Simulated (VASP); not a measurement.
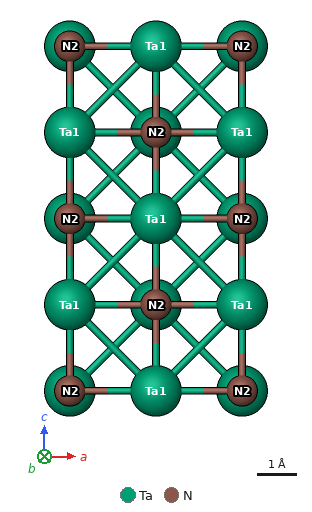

This is the input geometry for a relaxation of a crystal of TaN (set up in Fm-3m). The picture is a ball-and-stick view of the conventional cell (4 times the calculation's cell), repeated 1 × 1 × 2 with one cell outlined, seen along the b axis. Lengths and directions refer to the drawn axes.

The run lets cell and atoms move.

The calculation used Kohn-Sham DFT of a periodic cell, PBEsol, VASP PAW PBE potentials, recommended (VASP 6.6.1).

Input
```
ALGO = Normal ; EDIFF = 1E-7
EDIFFG = -0.005 ; ENCUT = 300
GGA = PS ; IBRION = 2
ISIF = 3 ; ISMEAR = 0
LASPH = True ; LCHARG = False
LREAL = False ; LWAVE = False
NELM = 60 ; NSW = 90
PREC = Accurate ; SIGMA = 0.1
```

Launched with:
```bash
cat potpaw_PBE.64/Ta_pv/POTCAR potpaw_PBE.64/N/POTCAR > POTCAR
mpirun -np 1 vasp_std > vasp.out
```

The structure:
```
CELL_PARAMETERS angstrom
0.00000 2.21132 2.21132
2.21132 0.00000 2.21132
2.21132 2.21132 0.00000
ATOMIC_POSITIONS crystal
Ta 0.50000 0.50000 0.50000
N 0.00000 0.00000 0.00000
```

### Predict the outcome.

Over 4 geometry steps the energy falls by 75.6 meV per atom. All forces vanish by symmetry, so only the cell relaxes. Pressure: −29.83 GPa at the start and 0.00 GPa at the end. No atom moves by more than 0.005 Å relative to the cell. The volume changes by −7.1 %, with a = b = c 4.423 → 4.316 Å (−2.4 %). Some distances before and after: Ta1–Ta1 3.127 → 3.052 Å, Ta1–N2 2.211 → 2.158 Å. The space group stays Fm-3m (No. 225). At step 1 the optimiser overshot: the energy rose above the start, and the next steps came back.

The end point in the same view:

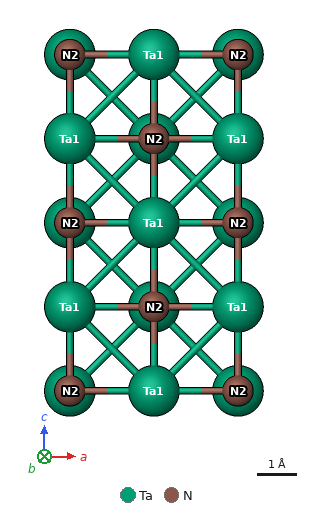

Cost: the PBEsol cell relaxation behind this (2 atoms in its input) took 34 s on one MPI rank of Intel Xeon Platinum 8488C (Sapphire Rapids). The host was shared with other jobs, which can slow a run.

Checking the settings:

There is a fault in the input of the VASP run above. ENCUT = 300 eV lies below the default cutoff (ENMAX) of the N potential. An incomplete basis shows most in the stress, where it acts as a false pressure (Pulay stress), and so also in a relaxed cell. The usual choice for stresses is about 1.3 times the largest ENMAX.

The run was repeated with this line in the INCAR, all else as before:

```
ENCUT = 520
```

|  | first run | second run |
| --- | --- | --- |
| relaxed volume per atom (Å³) | 10.05 | 10.50 |
| relaxed length of the first cell vector (Å) | 3.052 | 3.097 |

With the change the relaxed volume per atom grows by 0.45 Å³ (4.5 %). As far as this setting goes, the second run's values are the better ones. The other settings and the input cell are as before, and weren't tested. The table's cell vectors are those of the input file, which needn't be the axes named or drawn above.

Both runs used VASP 6.6.1, the later one in a build with local bug fixes that don't change this comparison. The second took 42 s on one core of an Intel Xeon 6975P-C, on a shared host.
